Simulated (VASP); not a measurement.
C: geometry relaxation (part 5 of 6)

Continued. System: C (R-3m, 4 atoms in the cell). Method: Kohn-Sham DFT of a periodic cell, LDA, VASP PAW LDA potentials, recommended, no spin polarisation (VASP 6.6.1); cutoff 350 eV, 9×9×9 k-mesh, Gaussian smearing of 0.02 eV. The structure derives from a Materials Project entry.

Geometry of the input (Å; fractional positions):
```
1.2332  0.7120  8.2826
-1.2332  0.7120  8.2826
0.0000  -1.4240  8.2826
C  0.9128  0.9128  0.9128
C  0.2461  0.2461  0.2461
C  0.7539  0.7539  0.7539
C  0.0872  0.0872  0.0872
```

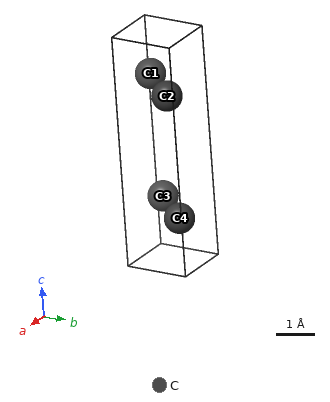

Fig. 1: The geometry at step 22, counting from 0 (ball-and-stick view of the reduced cell, seen slightly off an axis; atoms are numbered from 1 in the order of the input).

Parts of OUTCAR, continued:
```
 k-point     2 :       0.1111    0.0000    0.0000
  band No.  band energies     occupation
      1     -14.5725      2.00000
      2     -14.2391      2.00000
      3      -3.6461      2.00000
      4      -1.5467      2.00000
      5       0.6955      2.00000
      6       0.7226      2.00000
      7       1.2169      2.00000
      8       1.2288      2.00000
      9       9.0169      0.00000
     10      13.4043      0.00000
     11      13.4273      0.00000
     12      14.5458      0.00000

 k-point     3 :       0.2222    0.0000    0.0000
  band No.  band energies     occupation
      1     -13.6821      2.00000
      2     -13.3731      2.00000
      3      -2.5459      2.00000
      4      -1.8617      2.00000
      5      -1.7937      2.00000
      6      -0.5654      2.00000
      7       0.0344      2.00000
      8       0.0499      2.00000
      9      10.1515      0.00000
     10      12.7202      0.00000
     11      13.0885      0.00000
     12      13.3176      0.00000

 k-point     4 :       0.3333    0.0000   -0.0000
  band No.  band energies     occupation
      1     -12.2213      2.00000
      2     -11.9498      2.00000
      3      -4.8253      2.00000
      4      -4.7099      2.00000
      5      -1.0077      2.00000
      6      -0.9930      2.00000
      7      -0.7870      2.00000
      8       0.9718      2.00000
      9       9.3589      0.00000
     10      10.2398      0.00000
     11      12.0028      0.00000
     12      12.8369      0.00000

 k-point     5 :       0.4444    0.0000    0.0000
  band No.  band energies     occupation
      1     -10.2523      2.00000
      2     -10.0289      2.00000
      3      -7.6331      2.00000
      4      -7.4698      2.00000
      5      -1.5814      2.00000
      6      -1.5693      2.00000
      7       1.2934      2.00000
      8       2.6209      2.00000
      9       6.4241      0.00000
     10       7.6611      0.00000
     11      12.5588      0.00000
     12      12.6209      0.00000

 [... the levels of 18 k-points are left out ...]

 k-point    24 :       0.4444    0.4444    0.0000
  band No.  band energies     occupation
      1     -10.2159      2.00000
      2     -10.0681      2.00000
      3      -7.5938      2.00000
      4      -7.5113      2.00000
      5      -1.6047      2.00000
      6      -1.5454      2.00000
      7       1.5582      2.00000
      8       2.2991      2.00000
      9       6.7813      0.00000
     10       7.2272      0.00000
     11      12.3735      0.00000
     12      12.8160      0.00000

 [... further k-points ...]

------------------------ aborting loop because EDIFF is reached ----------------------------------------

  FORCE on cell =-STRESS in cart. coord.  units (eV):
  Direction    XX          YY          ZZ          XY          YZ          ZX
  --------------------------------------------------------------------------------------
  -------------------------------------------------------------------------------------
  Total       -0.0039139     -0.0039139     -0.0052730      0.0000000      0.0000000      0.0000000
  in kB       -0.1822990     -0.1822990     -0.2456021      0.0000000      0.0000000      0.0000000
  external PRESSURE =      -0.2034000 kB  Pullay stress =       0.0000000 kB

 VOLUME and BASIS-vectors are now :
 -----------------------------------------------------------------------------
  energy-cutoff  :      350.00
  volume of cell :       34.40
      direct lattice vectors                 reciprocal lattice vectors
     1.221245065  0.705086166  6.657933023     0.409418236  0.236377729  0.050065588
    -1.221245065  0.705086166  6.657933023    -0.409418236  0.236377729  0.050065588
    -0.000000000 -1.410172332  6.657933023     0.000000000 -0.472755458  0.050065588

 POSITION                                       TOTAL-FORCE (eV/Angst)
 -----------------------------------------------------------------------------------
     -0.00000      0.00000     18.34610         0.000000     -0.000000     -0.000498
     -0.00000      0.00000      5.02934        -0.000000     -0.000000      0.000847
     -0.00000      0.00000     14.94446         0.000000      0.000000     -0.000847
     -0.00000      0.00000      1.62770        -0.000000      0.000000      0.000498
 -----------------------------------------------------------------------------------
    total drift:                               -0.000000     -0.000000     -0.000000

  FREE ENERGIE OF THE ION-ELECTRON SYSTEM (eV)
  ---------------------------------------------------
  free  energy   TOTEN  =       -40.6826771446 eV

  energy  without entropy=      -40.6826771446  energy(sigma->0) =      -40.68267714

 reached required accuracy - stopping structural energy minimisation
```

CONTCAR:
```
C
   1.00000000000000
     1.2212450653964910    0.7050861658043811    6.6579330226411875
    -1.2212450653964910    0.7050861658043811    6.6579330226411875
    -0.0000000000000000   -1.4101723316087622    6.6579330226411875
  C
     4
Direct
     0.9185083448074864    0.9185083448074864    0.9185083448074864
     0.2517970228753091    0.2517970228753091    0.2517970228753091
     0.7482029771246912    0.7482029771246912    0.7482029771246912
     0.0814916551925138    0.0814916551925138    0.0814916551925138

  0.00000000E+00  0.00000000E+00  0.00000000E+00
  0.00000000E+00  0.00000000E+00  0.00000000E+00
  0.00000000E+00  0.00000000E+00  0.00000000E+00
  0.00000000E+00  0.00000000E+00  0.00000000E+00
```

Trajectory as extended XYZ (Å, eV, eV/Å), 38 of the 49 frames kept, from step=0 to step=48:
```
4
Lattice="1.2332 0.7120 8.2826 -1.2332 0.7120 8.2826 0.0000 -1.4240 8.2826" Properties=species:S:1:pos:R:3:forces:R:3 step=0 energy=-40.45425
C     0.0000    0.0000   22.6818    0.0000   0.0000  -0.0125
C     0.0000    0.0000    6.1163    0.0000   0.0000  -0.0061
C     0.0000    0.0000   18.7315    0.0000   0.0000   0.0061
C     0.0000    0.0000    2.1661    0.0000   0.0000   0.0125
4
Lattice="1.1841 0.6837 8.0826 -1.1841 0.6837 8.0826 -0.0000 -1.3673 8.0826" Properties=species:S:1:pos:R:3:forces:R:3 step=1 energy=-40.26348
C     0.0000    0.0000   22.1335    0.0000   0.0000  -0.0076
C     0.0000    0.0000    5.9683    0.0000   0.0000  -0.0117
C     0.0000    0.0000   18.2795    0.0000   0.0000   0.0117
C     0.0000    0.0000    2.1143    0.0000   0.0000   0.0076
4
Lattice="1.2173 0.7028 8.2177 -1.2173 0.7028 8.2177 -0.0000 -1.4056 8.2177" Properties=species:S:1:pos:R:3:forces:R:3 step=3 energy=-40.50543
C     0.0000    0.0000   22.5039    0.0000   0.0000  -0.0109
C     0.0000    0.0000    6.0683    0.0000   0.0000  -0.0079
C     0.0000    0.0000   18.5849    0.0000   0.0000   0.0079
C     0.0000    0.0000    2.1493    0.0000   0.0000   0.0109
4
Lattice="1.2180 0.7032 8.0405 -1.2180 0.7032 8.0405 -0.0000 -1.4065 8.0405" Properties=species:S:1:pos:R:3:forces:R:3 step=4 energy=-40.54188
C     0.0000    0.0000   22.0181    0.0000   0.0000  -0.0066
C     0.0000    0.0000    5.9371    0.0000   0.0000  -0.0096
C     0.0000    0.0000   18.1844    0.0000   0.0000   0.0096
C     0.0000    0.0000    2.1034    0.0000   0.0000   0.0066
4
Lattice="1.2200 0.7044 7.5922 -1.2200 0.7044 7.5922 -0.0000 -1.4087 7.5922" Properties=species:S:1:pos:R:3:forces:R:3 step=5 energy=-40.61227
C     0.0000    0.0000   20.7892    0.0000   0.0000   0.0107
C     0.0000    0.0000    5.6052    0.0000   0.0000  -0.0072
C     0.0000    0.0000   17.1714    0.0000   0.0000   0.0072
C     0.0000    0.0000    1.9874    0.0000   0.0000  -0.0107
4
Lattice="1.2239 0.7066 6.6956 -1.2239 0.7066 6.6956 -0.0000 -1.4132 6.6956" Properties=species:S:1:pos:R:3:forces:R:3 step=6 energy=-40.66110
C     0.0000    0.0000   18.3317    0.0000   0.0000   0.1166
C     0.0000    0.0000    4.9416    0.0000   0.0000   0.0684
C     0.0000    0.0000   15.1452    0.0000   0.0000  -0.0684
C     0.0000    0.0000    1.7551    0.0000   0.0000  -0.1166
4
Lattice="1.2232 0.7062 6.8467 -1.2232 0.7062 6.8467 -0.0000 -1.4125 6.8467" Properties=species:S:1:pos:R:3:forces:R:3 step=8 energy=-40.66375
C     0.0000    0.0000   18.7458    0.0000   0.0000   0.0869
C     0.0000    0.0000    5.0534    0.0000   0.0000   0.0446
C     0.0000    0.0000   15.4866    0.0000   0.0000  -0.0446
C     0.0000    0.0000    1.7942    0.0000   0.0000  -0.0869
4
Lattice="1.2080 0.6974 6.7349 -1.2080 0.6974 6.7349 -0.0000 -1.3949 6.7349" Properties=species:S:1:pos:R:3:forces:R:3 step=9 energy=-40.63135
C     0.0000    0.0000   18.4479    0.0000   0.0000   0.0275
C     0.0000    0.0000    4.9750    0.0000   0.0000   0.1222
C     0.0000    0.0000   15.2298    0.0000   0.0000  -0.1222
C     0.0000    0.0000    1.7569    0.0000   0.0000  -0.0275
4
Lattice="1.2208 0.7048 6.8285 -1.2208 0.7048 6.8285 -0.0000 -1.4096 6.8285" Properties=species:S:1:pos:R:3:forces:R:3 step=10 energy=-40.66502
C     0.0000    0.0000   18.6973    0.0000   0.0000   0.0780
C     0.0000    0.0000    5.0406    0.0000   0.0000   0.0565
C     0.0000    0.0000   15.4449    0.0000   0.0000  -0.0565
C     0.0000    0.0000    1.7883    0.0000   0.0000  -0.0780
4
Lattice="1.2211 0.7050 6.7741 -1.2211 0.7050 6.7741 -0.0000 -1.4100 6.7741" Properties=species:S:1:pos:R:3:forces:R:3 step=12 energy=-40.67016
C     0.0000    0.0000   18.5770    0.0000   0.0000  -0.0813
C     0.0000    0.0000    5.0205    0.0000   0.0000   0.1949
C     0.0000    0.0000   15.3019    0.0000   0.0000  -0.1949
C     0.0000    0.0000    1.7454    0.0000   0.0000   0.0813
4
Lattice="1.2216 0.7053 6.6925 -1.2216 0.7053 6.6925 -0.0000 -1.4106 6.6925" Properties=species:S:1:pos:R:3:forces:R:3 step=13 energy=-40.67102
C     0.0000    0.0000   18.3958    0.0000   0.0000  -0.3172
C     0.0000    0.0000    4.9898    0.0000   0.0000   0.3959
C     0.0000    0.0000   15.0878    0.0000   0.0000  -0.3959
C     0.0000    0.0000    1.6818    0.0000   0.0000   0.3172
4
Lattice="1.2214 0.7052 6.7257 -1.2214 0.7052 6.7257 -0.0000 -1.4104 6.7257" Properties=species:S:1:pos:R:3:forces:R:3 step=14 energy=-40.67169
C     0.0000    0.0000   18.4693    0.0000   0.0000  -0.2207
C     0.0000    0.0000    5.0022    0.0000   0.0000   0.3147
C     0.0000    0.0000   15.1748    0.0000   0.0000  -0.3147
C     0.0000    0.0000    1.7077    0.0000   0.0000   0.2207
4
Lattice="1.2214 0.7052 6.7174 -1.2214 0.7052 6.7174 -0.0000 -1.4103 6.7174" Properties=species:S:1:pos:R:3:forces:R:3 step=16 energy=-40.67270
C     0.0000    0.0000   18.4502    0.0000   0.0000  -0.2128
C     0.0000    0.0000    5.0002    0.0000   0.0000   0.3025
C     0.0000    0.0000   15.1519    0.0000   0.0000  -0.3025
C     0.0000    0.0000    1.7020    0.0000   0.0000   0.2128
4
Lattice="1.2214 0.7052 6.7050 -1.2214 0.7052 6.7050 -0.0000 -1.4103 6.7050" Properties=species:S:1:pos:R:3:forces:R:3 step=17 energy=-40.67414
C     0.0000    0.0000   18.4215    0.0000   0.0000  -0.2009
C     0.0000    0.0000    4.9972    0.0000   0.0000   0.2843
C     0.0000    0.0000   15.1177    0.0000   0.0000  -0.2843
C     0.0000    0.0000    1.6934    0.0000   0.0000   0.2009
4
Lattice="1.2213 0.7051 6.6801 -1.2213 0.7051 6.6801 -0.0000 -1.4102 6.6801" Properties=species:S:1:pos:R:3:forces:R:3 step=18 energy=-40.67667
C     0.0000    0.0000   18.3641    0.0000   0.0000  -0.1774
C     0.0000    0.0000    4.9911    0.0000   0.0000   0.2477
C     0.0000    0.0000   15.0493    0.0000   0.0000  -0.2477
C     0.0000    0.0000    1.6763    0.0000   0.0000   0.1774
4
Lattice="1.2212 0.7051 6.6305 -1.2212 0.7051 6.6305 -0.0000 -1.4101 6.6305" Properties=species:S:1:pos:R:3:forces:R:3 step=19 energy=-40.68024
C     0.0000    0.0000   18.2491    0.0000   0.0000  -0.1322
C     0.0000    0.0000    4.9787    0.0000   0.0000   0.1728
C     0.0000    0.0000   14.9128    0.0000   0.0000  -0.1728
C     0.0000    0.0000    1.6423    0.0000   0.0000   0.1322
4
Lattice="1.2211 0.7050 6.5864 -1.2211 0.7050 6.5864 -0.0000 -1.4100 6.5864" Properties=species:S:1:pos:R:3:forces:R:3 step=21 energy=-40.68147
C     0.0000    0.0000   18.1466    0.0000   0.0000  -0.0949
C     0.0000    0.0000    4.9671    0.0000   0.0000   0.1054
C     0.0000    0.0000   14.7920    0.0000   0.0000  -0.1054
C     0.0000    0.0000    1.6126    0.0000   0.0000   0.0949
4
Lattice="1.2211 0.7050 6.5807 -1.2211 0.7050 6.5807 -0.0000 -1.4100 6.5807" Properties=species:S:1:pos:R:3:forces:R:3 step=22 energy=-40.68149
C     0.0000    0.0000   18.1335    0.0000   0.0000  -0.0902
C     0.0000    0.0000    4.9657    0.0000   0.0000   0.0963
C     0.0000    0.0000   14.7765    0.0000   0.0000  -0.0963
C     0.0000    0.0000    1.6088    0.0000   0.0000   0.0902
4
Lattice="1.2212 0.7051 6.5893 -1.2212 0.7051 6.5893 -0.0000 -1.4101 6.5893" Properties=species:S:1:pos:R:3:forces:R:3 step=23 energy=-40.68190
C     0.0000    0.0000   18.1531    0.0000   0.0000  -0.0541
C     0.0000    0.0000    4.9703    0.0000   0.0000   0.0646
C     0.0000    0.0000   14.7976    0.0000   0.0000  -0.0646
C     0.0000    0.0000    1.6147    0.0000   0.0000   0.0541
4
Lattice="1.2212 0.7050 6.6068 -1.2212 0.7050 6.6068 -0.0000 -1.4101 6.6068" Properties=species:S:1:pos:R:3:forces:R:3 step=25 energy=-40.68222
C     0.0000    0.0000   18.1947    0.0000   0.0000   0.0100
C     0.0000    0.0000    4.9804    0.0000   0.0000   0.0072
C     0.0000    0.0000   14.8399    0.0000   0.0000  -0.0072
C     0.0000    0.0000    1.6257    0.0000   0.0000  -0.0100
4
Lattice="1.2209 0.7049 6.6089 -1.2209 0.7049 6.6089 -0.0000 -1.4098 6.6089" Properties=species:S:1:pos:R:3:forces:R:3 step=26 energy=-40.68223
C     0.0000    0.0000   18.2003    0.0000   0.0000   0.0119
C     0.0000    0.0000    4.9820    0.0000   0.0000   0.0052
C     0.0000    0.0000   14.8446    0.0000   0.0000  -0.0052
C     0.0000    0.0000    1.6262    0.0000   0.0000  -0.0119
4
Lattice="1.2210 0.7049 6.6119 -1.2210 0.7049 6.6119 -0.0000 -1.4099 6.6119" Properties=species:S:1:pos:R:3:forces:R:3 step=27 energy=-40.68226
C     0.0000    0.0000   18.2088    0.0000   0.0000   0.0122
C     0.0000    0.0000    4.9844    0.0000   0.0000   0.0046
C     0.0000    0.0000   14.8514    0.0000   0.0000  -0.0046
C     0.0000    0.0000    1.6269    0.0000   0.0000  -0.0122
4
Lattice="1.2212 0.7050 6.6396 -1.2212 0.7050 6.6396 -0.0000 -1.4101 6.6396" Properties=species:S:1:pos:R:3:forces:R:3 step=29 energy=-40.68250
C     0.0000    0.0000   18.2855    0.0000   0.0000   0.0154
C     0.0000    0.0000    5.0061    0.0000   0.0000  -0.0007
C     0.0000    0.0000   14.9126    0.0000   0.0000   0.0007
C     0.0000    0.0000    1.6332    0.0000   0.0000  -0.0154
4
Lattice="1.2214 0.7052 6.6764 -1.2214 0.7052 6.6764 -0.0000 -1.4104 6.6764" Properties=species:S:1:pos:R:3:forces:R:3 step=30 energy=-40.68250
C     0.0000    0.0000   18.3877    0.0000   0.0000   0.0197
C     0.0000    0.0000    5.0349    0.0000   0.0000  -0.0077
C     0.0000    0.0000   14.9943    0.0000   0.0000   0.0077
C     0.0000    0.0000    1.6415    0.0000   0.0000  -0.0197
4
Lattice="1.2213 0.7051 6.6588 -1.2213 0.7051 6.6588 -0.0000 -1.4102 6.6588" Properties=species:S:1:pos:R:3:forces:R:3 step=31 energy=-40.68254
C     0.0000    0.0000   18.3388    0.0000   0.0000   0.0176
C     0.0000    0.0000    5.0211    0.0000   0.0000  -0.0044
C     0.0000    0.0000   14.9552    0.0000   0.0000   0.0044
C     0.0000    0.0000    1.6375    0.0000   0.0000  -0.0176
4
Lattice="1.2211 0.7050 6.6623 -1.2211 0.7050 6.6623 -0.0000 -1.4100 6.6623" Properties=species:S:1:pos:R:3:forces:R:3 step=32 energy=-40.68255
C     0.0000    0.0000   18.3493    0.0000   0.0000   0.0020
C     0.0000    0.0000    5.0237    0.0000   0.0000   0.0106
C     0.0000    0.0000   14.9631    0.0000   0.0000  -0.0106
C     0.0000    0.0000    1.6376    0.0000   0.0000  -0.0020
4
Lattice="1.2213 0.7051 6.6620 -1.2213 0.7051 6.6620 -0.0000 -1.4102 6.6620" Properties=species:S:1:pos:R:3:forces:R:3 step=34 energy=-40.68256
C     0.0000    0.0000   18.3488    0.0000   0.0000   0.0004
C     0.0000    0.0000    5.0237    0.0000   0.0000   0.0121
C     0.0000    0.0000   14.9622    0.0000   0.0000  -0.0121
C     0.0000    0.0000    1.6372    0.0000   0.0000  -0.0004
4
Lattice="1.2213 0.7051 6.6620 -1.2213 0.7051 6.6620 -0.0000 -1.4102 6.6620" Properties=species:S:1:pos:R:3:forces:R:3 step=35 energy=-40.68256
C     0.0000    0.0000   18.3490    0.0000   0.0000  -0.0002
C     0.0000    0.0000    5.0238    0.0000   0.0000   0.0127
C     0.0000    0.0000   14.9624    0.0000   0.0000  -0.0127
C     0.0000    0.0000    1.6371    0.0000   0.0000   0.0002
4
Lattice="1.2213 0.7051 6.6623 -1.2213 0.7051 6.6623 -0.0000 -1.4102 6.6623" Properties=species:S:1:pos:R:3:forces:R:3 step=36 energy=-40.68257
C     0.0000    0.0000   18.3499    0.0000   0.0000  -0.0004
C     0.0000    0.0000    5.0242    0.0000   0.0000   0.0125
C     0.0000    0.0000   14.9626    0.0000   0.0000  -0.0125
C     0.0000    0.0000    1.6369    0.0000   0.0000   0.0004
4
Lattice="1.2212 0.7051 6.6643 -1.2212 0.7051 6.6643 -0.0000 -1.4102 6.6643" Properties=species:S:1:pos:R:3:forces:R:3 step=38 energy=-40.68262
C     0.0000    0.0000   18.3581    0.0000   0.0000  -0.0028
C     0.0000    0.0000    5.0283    0.0000   0.0000   0.0111
C     0.0000    0.0000   14.9647    0.0000   0.0000  -0.0111
C     0.0000    0.0000    1.6349    0.0000   0.0000   0.0028
4
Lattice="1.2211 0.7050 6.6671 -1.2211 0.7050 6.6671 -0.0000 -1.4101 6.6671" Properties=species:S:1:pos:R:3:forces:R:3 step=39 energy=-40.68265
C     0.0000    0.0000   18.3691    0.0000   0.0000  -0.0059
C     0.0000    0.0000    5.0337    0.0000   0.0000   0.0094
C     0.0000    0.0000   14.9676    0.0000   0.0000  -0.0094
C     0.0000    0.0000    1.6322    0.0000   0.0000   0.0059
4
Lattice="1.2215 0.7052 6.6659 -1.2215 0.7052 6.6659 -0.0000 -1.4105 6.6659" Properties=species:S:1:pos:R:3:forces:R:3 step=40 energy=-40.68264
C     0.0000    0.0000   18.3666    0.0000   0.0000   0.0119
C     0.0000    0.0000    5.0346    0.0000   0.0000  -0.0105
C     0.0000    0.0000   14.9631    0.0000   0.0000   0.0105
C     0.0000    0.0000    1.6311    0.0000   0.0000  -0.0119
4
Lattice="1.2212 0.7050 6.6641 -1.2212 0.7050 6.6641 -0.0000 -1.4101 6.6641" Properties=species:S:1:pos:R:3:forces:R:3 step=42 energy=-40.68266
C     0.0000    0.0000   18.3616    0.0000   0.0000   0.0116
C     0.0000    0.0000    5.0332    0.0000   0.0000  -0.0100
C     0.0000    0.0000   14.9590    0.0000   0.0000   0.0100
C     0.0000    0.0000    1.6306    0.0000   0.0000  -0.0116
4
Lattice="1.2212 0.7051 6.6650 -1.2212 0.7051 6.6650 -0.0000 -1.4101 6.6650" Properties=species:S:1:pos:R:3:forces:R:3 step=43 energy=-40.68266
C     0.0000    0.0000   18.3639    0.0000   0.0000   0.0079
C     0.0000    0.0000    5.0335    0.0000   0.0000  -0.0059
C     0.0000    0.0000   14.9614    0.0000   0.0000   0.0059
C     0.0000    0.0000    1.6310    0.0000   0.0000  -0.0079
4
Lattice="1.2212 0.7050 6.6619 -1.2212 0.7050 6.6619 -0.0000 -1.4101 6.6619" Properties=species:S:1:pos:R:3:forces:R:3 step=44 energy=-40.68267
C     0.0000    0.0000   18.3562    0.0000   0.0000   0.0016
C     0.0000    0.0000    5.0317    0.0000   0.0000  -0.0005
C     0.0000    0.0000   14.9539    0.0000   0.0000   0.0005
C     0.0000    0.0000    1.6294    0.0000   0.0000  -0.0016
```

(Continued in part 6 of 6.)

Run time: the LDA cell relaxation behind this (4 atoms in its input) took 49 min of wall time on one MPI rank of Intel Xeon 6975P-C (Granite Rapids). Command: `mpirun -np 1 vasp_std > vasp.out`. The host was shared, so the time is rough.

Follow-up:

A setting needs another look in the VASP run above. ENCUT = 350 eV lies below the default cutoff (ENMAX) of the C potential. An incomplete basis shows most in the stress, where it acts as a false pressure (Pulay stress), and so also in a relaxed cell. The usual choice for stresses is about 1.3 times the largest ENMAX.

The run was repeated with this line in the INCAR, all else as before:

```
ENCUT = 520
```

|  | first run | second run |
| --- | --- | --- |
| relaxed volume per atom (Å³) | 8.60 | 8.71 |
| relaxed length of the first cell vector (Å) | 6.806 | 6.869 |

With the change the relaxed volume per atom grows by 0.11 Å³ (1.3 %). As far as this setting goes, the second run's values are the better ones. But the second run ends far from its input cell, whose plane waves it kept, so it should be relaxed again from there. The other settings and the input cell are as before, and weren't tested. The table's cell vectors are those of the input file, which needn't be the axes named or drawn above.

Both runs used VASP 6.6.1, the later one in a build with local bug fixes that don't change this comparison. The second took 3.6 h on one core of an Intel Xeon Platinum 8375C, on a shared host.
